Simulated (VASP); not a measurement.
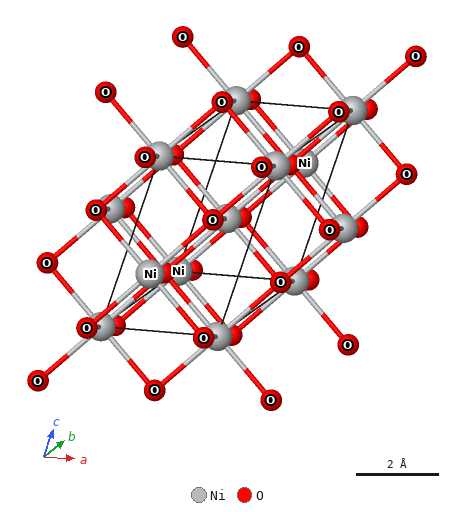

This is the input geometry for a relaxation of crystalline NiO (set up in R-3m). A ball-and-stick model of the reduced cell, seen from a free direction. Lengths and directions refer to the drawn axes.

The run lets cell and atoms move.

Method: VASP, Kohn-Sham DFT of a periodic cell, PBE, VASP PAW PBE potentials, recommended.

Input
```
SYSTEM = NiO
PREC = Accurate ; ENCUT = 350
EDIFF = 1E-7 ; ISMEAR = 0
SIGMA = 0.02 ; LREAL = .False.
LASPH = .True. ; NELM = 120
ALGO = Normal ; ISIF = 3
LWAVE = .False. ; LCHARG = .False.
ISPIN = 2 ; MAGMOM = 2 -2 0 0
LORBIT = 11 ; LMAXMIX = 4
GGA = PE ; IBRION = 2
NSW = 80 ; EDIFFG = -0.002
```

Command:
```bash
cat potpaw_PBE.64/Ni/POTCAR potpaw_PBE.64/O/POTCAR > POTCAR
mpirun -np 1 vasp_std > vasp.out
```

The structure:
```
CELL_PARAMETERS angstrom
0.00000 2.05583 2.05583
2.05583 0.00000 2.05583
4.09789 2.04206 -2.04206
ATOMIC_POSITIONS crystal
Ni 0.00000 0.00000 0.00000
Ni 0.50000 0.00000 0.50000
O 0.75000 0.50000 0.25000
O 0.25000 0.50000 0.75000
```

### Where does the relaxation end?

The atoms keep their places relative to the cell (all moves are under 0.005 Å). Cell: a = b 2.907 → 2.899 Å (−0.3 %), c 5.013 → 4.988 Å (−0.5 %). Volume −1.1 %. Among the contacts that change: Ni–O 2.052 → 2.045 Å. The space group stays R-3m (No. 166). After 7 geometry steps the energy has fallen by 4.2 meV per cell of the calculation. All forces vanish by symmetry, so only the cell relaxes. Pressure: −3.53 GPa at the start and −0.01 GPa at the end. At step 1 the optimiser overshot: the energy rose above the start, and the next steps came back.

The PBE cell relaxation behind this (4 atoms in its input) took 5.3 min on one MPI rank of Intel Xeon 6975P-C (Granite Rapids). The host was shared, so the time is rough.

Follow-up:

There is a fault in the input of the VASP run above. ENCUT = 350 eV lies below the default cutoff (ENMAX) of the O potential. An incomplete basis shows most in the stress, where it acts as a false pressure (Pulay stress), and so also in a relaxed cell. The usual choice for stresses is about 1.3 times the largest ENMAX.

So the calculation was run again with this line in the INCAR, all else as before:

```
ENCUT = 520
```

|  | first run | second run |
| --- | --- | --- |
| relaxed volume per atom (Å³) | 8.55 | 9.20 |
| relaxed length of the first cell vector (Å) | 2.899 | 2.969 |
| relaxed length of the third cell vector (Å) | 4.988 | 5.117 |

With the change the relaxed volume per atom grows by 0.65 Å³ (7.6 %). As far as this setting goes, the second run's values are the better ones. The other settings and the input cell are as before, and weren't tested. The table's cell vectors are those of the input file, which needn't be the axes named or drawn above.

Both runs used VASP 6.6.1, the later one in a build with local bug fixes that don't change this comparison. The second took 5.5 min on one core of an Intel Xeon 6975P-C, on a shared host.
